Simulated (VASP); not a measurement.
# Run report: TiSn, geometry relaxation (part 4 of 7)

Continued. System: TiSn (8 atoms in the cell). Method: Kohn-Sham DFT of a periodic cell, PBE, VASP PAW PBE potentials, recommended, no spin polarisation (VASP 6.6.1); cutoff 520 eV, 4×4×6 k-mesh, Gaussian smearing of 0.15 eV. The structure was built on a prototype by a generator; it need not be a known phase.

Geometry of the input (Å; fractional positions):
```
3.9928  -4.7620  0.0409
4.0383  4.8000  -0.1825
-0.0724  -0.0953  4.1912
Ti 0.2430  0.2456  0.0109
Ti 0.2520  0.7302  0.0151
Ti 0.7391  0.2446  0.0324
Ti 0.7641  0.7557  0.0119
Sn 0.9829  0.9937  0.5151
Sn 0.9904  0.4761  0.5124
Sn 0.5027  0.0116  0.4719
Sn 0.5170  0.5124  0.4922
```

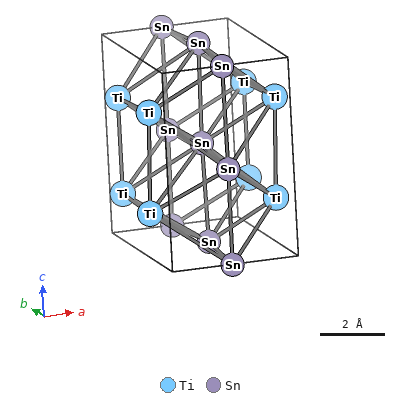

**Figure 1.** The input geometry (ball-and-stick view of the cell of the calculation, set on other vectors, seen slightly off an axis).

OSZICAR, continued:
```
RMM:  27    -0.484675484636E+02   -0.61416E-05   -0.11757E-04  7364   0.527E-02    0.830E-03
RMM:  28    -0.484675539252E+02   -0.54617E-05   -0.10752E-04  7180   0.513E-02    0.859E-03
RMM:  29    -0.484675583621E+02   -0.44368E-05   -0.96228E-05  6957   0.500E-02
  10 F= -.48467558E+02 E0= -.48437766E+02  d E =-.566935E-02
       N       E                     dE             d eps       ncg     rms          rms(c)
DAV:   1    -0.484677153323E+02   -0.16141E-03   -0.43255E-02  9066   0.176E+00    0.148E-01
RMM:   2    -0.484675334060E+02    0.18193E-03   -0.35905E-03  7768   0.424E-01    0.677E-02
RMM:   3    -0.484676359077E+02   -0.10250E-03   -0.11964E-03  8444   0.192E-01    0.842E-02
RMM:   4    -0.484675260783E+02    0.10983E-03   -0.36344E-04  9376   0.116E-01    0.214E-02
RMM:   5    -0.484675178386E+02    0.82397E-05   -0.16985E-04  6748   0.763E-02    0.161E-02
RMM:   6    -0.484675165652E+02    0.12734E-05   -0.70519E-05  6849   0.455E-02
  11 F= -.48467517E+02 E0= -.48437663E+02  d E =-.562755E-02
       N       E                     dE             d eps       ncg     rms          rms(c)
DAV:   1    -0.484924036608E+02   -0.24886E-01   -0.23602E+00  7838   0.117E+01    0.124E+00
RMM:   2    -0.484754978996E+02    0.16906E-01   -0.21108E-01  8128   0.350E+00    0.632E-01
RMM:   3    -0.484703937783E+02    0.51041E-02   -0.65940E-02  9774   0.150E+00    0.413E-01
RMM:   4    -0.484688619992E+02    0.15318E-02   -0.17642E-02 10695   0.813E-01    0.179E-01
RMM:   5    -0.484688869964E+02   -0.24997E-04   -0.67819E-03 11546   0.440E-01    0.892E-02
RMM:   6    -0.484692814158E+02   -0.39442E-03   -0.46866E-03 11482   0.286E-01    0.701E-02
RMM:   7    -0.484694413643E+02   -0.15995E-03   -0.24158E-03 10500   0.222E-01    0.374E-02
RMM:   8    -0.484696302655E+02   -0.18890E-03   -0.22345E-03  9369   0.187E-01    0.160E-02
RMM:   9    -0.484697417559E+02   -0.11149E-03   -0.13435E-03  8718   0.163E-01    0.133E-02
RMM:  10    -0.484698434913E+02   -0.10174E-03   -0.12043E-03  9041   0.148E-01    0.596E-03
RMM:  11    -0.484699148693E+02   -0.71378E-04   -0.87939E-04  8864   0.136E-01    0.370E-03
RMM:  12    -0.484699782292E+02   -0.63360E-04   -0.78260E-04  8780   0.124E-01    0.255E-03
RMM:  13    -0.484700253820E+02   -0.47153E-04   -0.60828E-04  8615   0.116E-01    0.184E-03
RMM:  14    -0.484700668222E+02   -0.41440E-04   -0.53727E-04  8158   0.108E-01    0.112E-03
RMM:  15    -0.484701001279E+02   -0.33306E-04   -0.44752E-04  8074   0.101E-01    0.128E-03
RMM:  16    -0.484701289204E+02   -0.28792E-04   -0.39757E-04  7937   0.958E-02    0.157E-03
RMM:  17    -0.484701528321E+02   -0.23912E-04   -0.34170E-04  7627   0.909E-02    0.461E-03
RMM:  18    -0.484701733504E+02   -0.20518E-04   -0.30840E-04  7420   0.870E-02    0.446E-03
RMM:  19    -0.484701909038E+02   -0.17553E-04   -0.27405E-04  7411   0.835E-02    0.507E-03
RMM:  20    -0.484702064023E+02   -0.15498E-04   -0.24987E-04  7266   0.803E-02    0.577E-03
RMM:  21    -0.484702194171E+02   -0.13015E-04   -0.22407E-04  7147   0.775E-02    0.595E-03
RMM:  22    -0.484702310473E+02   -0.11630E-04   -0.20831E-04  7161   0.752E-02    0.650E-03
RMM:  23    -0.484702409933E+02   -0.99460E-05   -0.18832E-04  6915   0.728E-02    0.707E-03
RMM:  24    -0.484702499983E+02   -0.90050E-05   -0.17794E-04  6916   0.709E-02    0.753E-03
RMM:  25    -0.484702578766E+02   -0.78782E-05   -0.16527E-04  6866   0.693E-02    0.803E-03
RMM:  26    -0.484702650632E+02   -0.71867E-05   -0.15644E-04  6799   0.676E-02    0.843E-03
RMM:  27    -0.484702713308E+02   -0.62676E-05   -0.14641E-04  6670   0.662E-02    0.890E-03
RMM:  28    -0.484702771802E+02   -0.58494E-05   -0.14154E-04  6704   0.650E-02    0.922E-03
RMM:  29    -0.484702824304E+02   -0.52502E-05   -0.13393E-04  6654   0.638E-02    0.958E-03
RMM:  30    -0.484702874703E+02   -0.50398E-05   -0.13077E-04  6514   0.626E-02    0.989E-03
RMM:  31    -0.484702916521E+02   -0.41818E-05   -0.12357E-04  6592   0.617E-02    0.102E-02
RMM:  32    -0.484702959315E+02   -0.42794E-05   -0.12101E-04  6495   0.607E-02    0.105E-02
RMM:  33    -0.484702994445E+02   -0.35130E-05   -0.11443E-04  6525   0.599E-02    0.107E-02
RMM:  34    -0.484703029102E+02   -0.34657E-05   -0.11141E-04  6462   0.589E-02    0.110E-02
RMM:  35    -0.484703060340E+02   -0.31238E-05   -0.10721E-04  6461   0.582E-02    0.112E-02
RMM:  36    -0.48470308
```

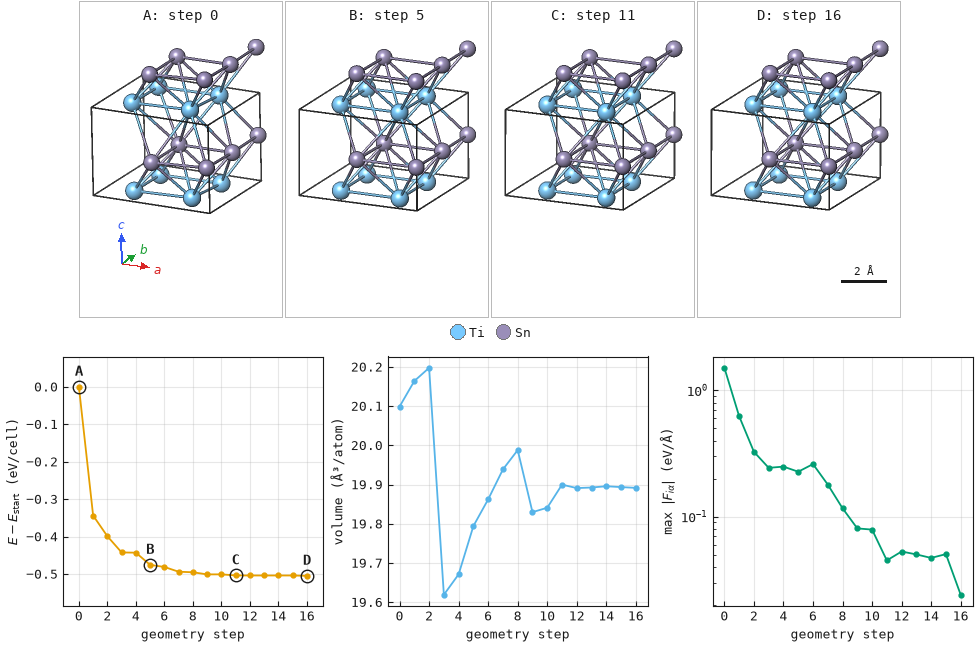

**Figure 2.** Frames of the relaxation (ball-and-stick view of the cell of the calculation, repeated 1 × 1 × 2, seen slightly off an axis) above the curves, on which the letters mark them (steps are counted from 0).

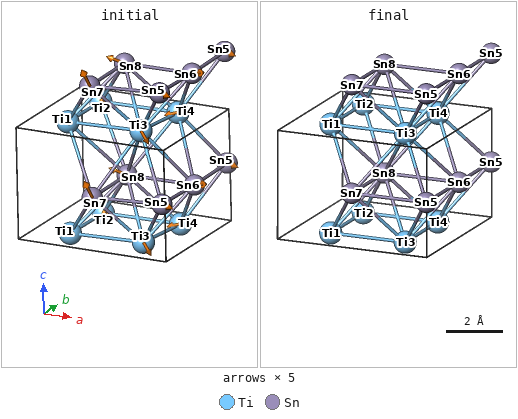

**Figure 3.** Before (left) and after (right) the relaxation, at one scale (ball-and-stick view of the cell of the calculation, repeated 1 × 1 × 2, seen slightly off an axis). The orange arrows give the displacements (without the part carried along by the change of the cell), magnified 5 times. The energy falls by 0.505 eV per cell of the calculation in 16 geometry steps. The largest force component goes from 1.5 to 0.024 eV/Å. Sn7 moves most relative to the cell: 0.17 Å. By element the largest moves are Sn 0.17 Å, Ti 0.12 Å. The drawn cell changes as follows: a 6.215 → 6.288 Å (+1.2 %), b 6.275 → 6.285 Å (+0.2 %), c 4.193 → 4.108 Å (−2.0 %), α 93.3° → 94.1°, β 89.3° → 86.0°, γ 100.0° → 100.2°; the volume changes by −1.0 %. Among the contacts that change: Ti2–Sn7 3.187 → 2.881 Å, Ti1–Sn8 3.126 → 2.882 Å, Ti2–Sn5 3.224 → 3.029 Å, Ti3–Sn7 2.681 → 2.875 Å. The space group (tolerance 0.01 Å) goes from P1 (No. 1) to Cm (No. 8). (Atoms are counted from 1 in the order of the input.)

Parts of OUTCAR:
```
SYSTEM = TiSn
   EDIFF = 1E-5
   EDIFFG = -0.03
   ENCUT = 520
   GGA = PE
   IBRION = 2
   ISIF = 3
   ISMEAR = 0
   ISYM = 0
   LASPH = .True.
   LREAL = Auto
   NELM = 80
   NSW = 110
   PREC = Normal

 ion  position               nearest neighbor table
   1  0.243  0.246  0.011-   5 2.87   8 2.91   5 3.00   6 3.05   7 3.12   8 3.13   6 3.18   7 3.20

   2  0.252  0.730  0.015-   7 2.82   6 2.90   6 2.99   8 3.12   8 3.12   7 3.19   5 3.22
   3  0.739  0.245  0.032-   7 2.68   6 2.75   7 2.96   6 2.97   8 2.97   5 3.13   5 3.18
   4  0.764  0.756  0.012-   5 2.75   5 2.83   8 2.86   8 2.89   7 3.07   6 3.13   6 3.29
   5  0.983  0.994  0.515-   4 2.75   4 2.83   1 2.87   1 3.00   7 3.01   6 3.02   3 3.13   3 3.18
                             7 3.22   2 3.22   6 3.26
   6  0.990  0.476  0.512-   3 2.75   2 2.90   3 2.97   2 2.99   8 2.99   5 3.02   1 3.05   4 3.13
                             1 3.18   8 3.24   5 3.26   4 3.29
   7  0.503  0.012  0.472-   3 2.68   2 2.82   3 2.96   5 3.01   4 3.07   1 3.12   8 3.12   8 3.16
                             2 3.19   1 3.20   5 3.22
   8  0.517  0.512  0.492-   4 2.86   4 2.89   1 2.91   3 2.97   6 2.99   2 3.12   2 3.12   7 3.12
                             1 3.13   7 3.16   6 3.24

IMPORTANT INFORMATION: All symmetrisations will be switched off!
NOSYMM: (Re-)initialisation of all symmetry stuff for point group C_1.

----------------------------------------------------------------------------------------

                                     Primitive cell

  volume of cell :     160.7898

  direct lattice vectors                    reciprocal lattice vectors
     3.992774200 -4.761985610  0.040921210     0.125009503 -0.105181925 -0.000232940
     4.038337690  4.799998580 -0.182455090     0.124102562  0.104094837  0.004511383
    -0.072398520 -0.095328140  4.191177670     0.004182024  0.005558534  0.238795092

  length of vectors
     6.214533555  6.275463929  4.192886746     0.163372787  0.162041765  0.238896385

  position of ions in fractional coordinates (direct lattice)
     0.243042840  0.245596970  0.010926470
     0.251998880  0.730185440  0.015113440
     0.739133260  0.244627940  0.032430350
     0.764062390  0.755736600  0.011926730
     0.982888850  0.993727620  0.515078870
     0.990419600  0.476071690  0.512428540
     0.502716130  0.011602960  0.471889050
     0.517019270  0.512416450  0.492164730

  ion indices of the primitive-cell ions
   primitive index   ion index
                 1           1
                 2           2
                 3           3
                 4           4
                 5           5
                 6           6
                 7           7
                 8           8

----------------------------------------------------------------------------------------

 KPOINTS: k-points

Automatic generation of k-mesh.
 Grid dimensions read from file:
 generate k-points for:    4    4    6

 Generating k-lattice:

  Cartesian coordinates                     Fractional coordinates (reciprocal lattice)
     0.031252376 -0.026295481 -0.000058235     0.250000000 -0.000000000  0.000000000
     0.031025640  0.026023709  0.001127846     0.000000000  0.250000000  0.000000000
     0.000697004  0.000926422  0.039799182     0.000000000 -0.000000000  0.166666667

  Length of vectors
     0.040843197  0.040510441  0.039816064

  Shift w.r.t. Gamma in fractional coordinates (k-lattice)
     0.000000000  0.000000000  0.000000000

 Subroutine IBZKPT returns following result:
 ===========================================

 Found     52 irreducible k-points:

 Following reciprocal coordinates:
            Coordinates               Weight
  0.000000  0.000000  0.000000      1.000000
  0.250000 -0.000000 -0.000000      2.000000
  0.500000 -0.000000 -0.000000      1.000000
 -0.000000  0.250000  0.000000      2.000000
  0.250000  0.250000  0.000000      2.000000
  0.500000  0.250000 -0.000000      2.000000
 -0.250000  0.250000  0.000000      2.000000
 -0.000000  0.500000  0.000000      1.000000
  0.250000  0.500000  0.000000      2.000000
  0.500000  0.500000  0.000000      1.000000
  0.000000 -0.000000  0.166667      2.000000
  0.250000 -0.000000  0.166667      2.000000
  0.500000 -0.000000  0.166667      2.000000
 -0.250000  0.000000  0.166667      2.000000
 -0.000000  0.250000  0.166667      2.000000
  0.250000  0.250000  0.166667      2.000000
  0.500000  0.250000  0.166667      2.000000
 -0.250000  0.250000  0.166667      2.000000
 -0.000000  0.500000  0.166667      2.000000
  0.250000  0.500000  0.166667      2.000000
  0.500000  0.500000  0.166667      2.000000
 -0.250000  0.500000  0.166667      2.000000
 -0.000000 -0.250000  0.166667      2.000000
  0.250000 -0.250000  0.166667      2.000000
 [... further k-points ...]
   k-points           NKPTS =     52   k-points in BZ     NKDIM =     52   number of bands    NBANDS=     62
   number of dos      NEDOS =    301   number of ions     NIONS =      8
   total plane-waves  NPLWV =  31104
   dimension x,y,z NGX =    36 NGY =   36 NGZ =   24
   dimension x,y,z NGXF=    72 NGYF=   72 NGZF=   48
   ions per type =               4   4
   NGX,Y,Z   is equivalent  to a cutoff of   9.63,  9.54,  9.52 a.u.
   NGXF,Y,Z  is equivalent  to a cutoff of  19.26, 19.07, 19.03 a.u.
 SYSTEM =  TiSn
   PREC   = normal    normal or accurate (medium, high low for compatibility)
   ISTART =      0    job   : 0-new  1-cont  2-samecut
   ICHARG =      2    charge: 1-file 2-atom 10-const
   ISPIN  =      1    spin polarized calculation?
   LNONCOLLINEAR =      F non collinear calculations
   LSORBIT =      F    spin-orbit coupling
   LASPH  =      T    aspherical Exc in radial PAW
   ENCUT  =  520.0 eV  38.22 Ry    6.18 a.u.  11.55 11.67  7.80*2*pi/ulx,y,z
   NELM   =     80;   NELMIN=  2; NELMDL= -5     # of ELM steps
   EDIFF  = 0.1E-04   stopping-criterion for ELM
   LREAL  =      T    real-space projection
   EDIFFG = -.3E-01   stopping-criterion for IOM
   NSW    =    110    number of steps for IOM
   IBRION =      2    ionic relax: 0-MD 1-quasi-New 2-CG
   NFREE  =      1    steps in history (QN), initial steepest desc. (CG)
   ISIF   =      3    stress and relaxation
   ISYM   =      0    0-nonsym 1-usesym 2-fastsym
   POTIM  = 0.5000    time-step for ionic-motion
   TEBEG  =    0.0;   TEEND  =   0.0 temperature during run
   PSTRESS=    0.0 pullay stress
   NELECT =     104.0000    total number of electrons
   NUPDOWN=      -1.0000    fix difference up-down
   EMIN   =  10.00;   EMAX   =-10.00  energy-range for DOS
   EFERMI =   0.00;   METHOD = LEGACY
   ISMEAR =     0;   SIGMA  =   0.15  broadening in eV -4-tet -1-fermi 0-gaus
   EFERMI_NEDOS =   21; number of points for ismear=-14 and -15
   IALGO  =     68    algorithm
   IMIX   =      4    mixing-type and parameters
     AMIX     =   0.40;   BMIX     =  1.00
     AMIX_MAG =   1.60;   BMIX_MAG =  1.00
  volume/ion in A,a.u.               =      20.10       135.63
  Fermi-wavevector in a.u.,A,eV,Ry     =   1.415793  2.675461 27.272469  2.004470
  Thomas-Fermi vector in A             =   2.537195
   LORBIT       =      0    0 simple, 1 ext, 2 COOP (PROOUT), +10 PAW based schemes
   GGA     = PE    functional components
   LHFCALC =     F    Hartree Fock is set to
   AEXX    =    0.0000 exact exchange contribution
   IVDW    =     0    specifies the selected vdW correction
   LEPSILON=     F    determine dielectric tensor
   LRPA    =     F    only Hartree local field effects (RPA)
 conjugate gradient relaxation of ions
 non-spin polarized calculation
 RMM-DIIS sequential band-by-band and
 Gauss-broadening in eV      SIGMA  =   0.15
  energy-cutoff  :      520.00
  volume of cell :      160.79
 maximum number of plane-waves:      4352
   NGX = 23   NGY = 23   NGZ = 15

--------------------------------------- Ionic step        1  -------------------------------------------

 number of electron     103.9999995 magnetization

 Free energy of the ion-electron system (eV)
  ---------------------------------------------------
  ext. energy  EPLUGINS =         0.00000000
  ---------------------------------------------------
  free energy    TOTEN  =       -47.96646701 eV

  energy without entropy =      -47.88690978  energy(sigma->0) =      -47.92668840

------------------------ aborting loop because EDIFF is reached ----------------------------------------

  FORCE on cell =-STRESS in cart. coord.  units (eV):
  Direction    XX          YY          ZZ          XY          YZ          ZX
  --------------------------------------------------------------------------------------
  -------------------------------------------------------------------------------------
  Total        1.0759254      0.3056546     -0.8063827     -0.4240236     -0.6601055      2.2164652
  in kB       10.7209742      3.0456707     -8.0351366     -4.2251495     -6.5775696     22.0857924
  external PRESSURE =       1.9105028 kB  Pullay stress =       0.0000000 kB

 VOLUME and BASIS-vectors are now :
 -----------------------------------------------------------------------------
  energy-cutoff  :      520.00
  volume of cell :      160.79
      direct lattice vectors                 reciprocal lattice vectors
     3.992774200 -4.761985610  0.040921210     0.125009503 -0.105181925 -0.000232940
     4.038337690  4.799998580 -0.182455090     0.124102562  0.104094837  0.004511383
    -0.072398520 -0.095328140  4.191177670     0.004182024  0.005558534  0.238795092

 POSITION                                       TOTAL-FORCE (eV/Angst)
 -----------------------------------------------------------------------------------
      1.96143      0.02046      0.01093        -0.009311     -0.159184     -0.009260
      3.95382      2.30343     -0.05957         0.078879      0.133952     -0.453794
      3.93673     -2.34862      0.12153         0.308733     -0.168732     -1.504688
      6.10178     -0.01206     -0.05663        -0.395938     -0.047203     -0.236515
      7.90017      0.04029      2.01770         0.637916     -0.659396      0.038238
      5.83996     -2.48007      2.10135         1.096610     -0.070894      0.369623
      2.01992     -2.38322      1.99623        -1.033536      0.373556      1.318212
      4.09802     -0.04936      1.99041        -0.683352      0.597901      0.478186
 -----------------------------------------------------------------------------------
    total drift:                               -0.004439     -0.035368      0.000109

  FREE ENERGIE OF THE ION-ELECTRON SYSTEM (eV)
  ---------------------------------------------------
  free  energy   TOTEN  =       -47.9664670096 eV

  energy  without entropy=      -47.8869097809  energy(sigma->0) =      -47.92668840

--------------------------------------- Ionic step        2  -------------------------------------------

 number of electron     104.0000020 magnetization

------------------------ aborting loop EDIFF was not reached (unconverged)  ----------------------------
```

(Continued in part 5 of 7.)

Timing: the PBE cell relaxation behind this (8 atoms in its input) needed 25 min of wall time on 4 MPI ranks of Intel Xeon Platinum 8559C (Emerald Rapids). Command: `mpirun -np 4 vasp_std > vasp.out`. The host was shared, so the time is rough.

Refining the calculation:

There is a warning in the output of the VASP run above:

```
You have a (more or less) 'small supercell' and for smaller cells
it is recommended to use the reciprocal-space projection scheme!
The real-space optimization is not efficient for small cells and it
is also less accurate ...
Therefore, set LREAL=.FALSE. in the INCAR file.
```

LREAL = Auto evaluates the projectors on a real-space grid. That approximation is meant to save time in large cells, and LREAL = .FALSE. avoids its error.

So the calculation was run again with this line in the INCAR, all else as before:

```
LREAL = .FALSE.
```

The warning no longer appears.

|  | first run | second run |
| --- | --- | --- |
| relaxed length of the first cell vector (Å) | 6.288 | 6.283 |
| relaxed length of the second cell vector (Å) | 6.285 | 6.285 |
| relaxed length of the third cell vector (Å) | 4.108 | 4.111 |

Here the values hardly move, which could only be known by checking. The table's cell vectors are those of the input file, which needn't be the axes named or drawn above.

Both runs used VASP 6.6.1, the later one in a build with local bug fixes. The second took 83 min on one core of an Intel Xeon 6975P-C, on a shared host.
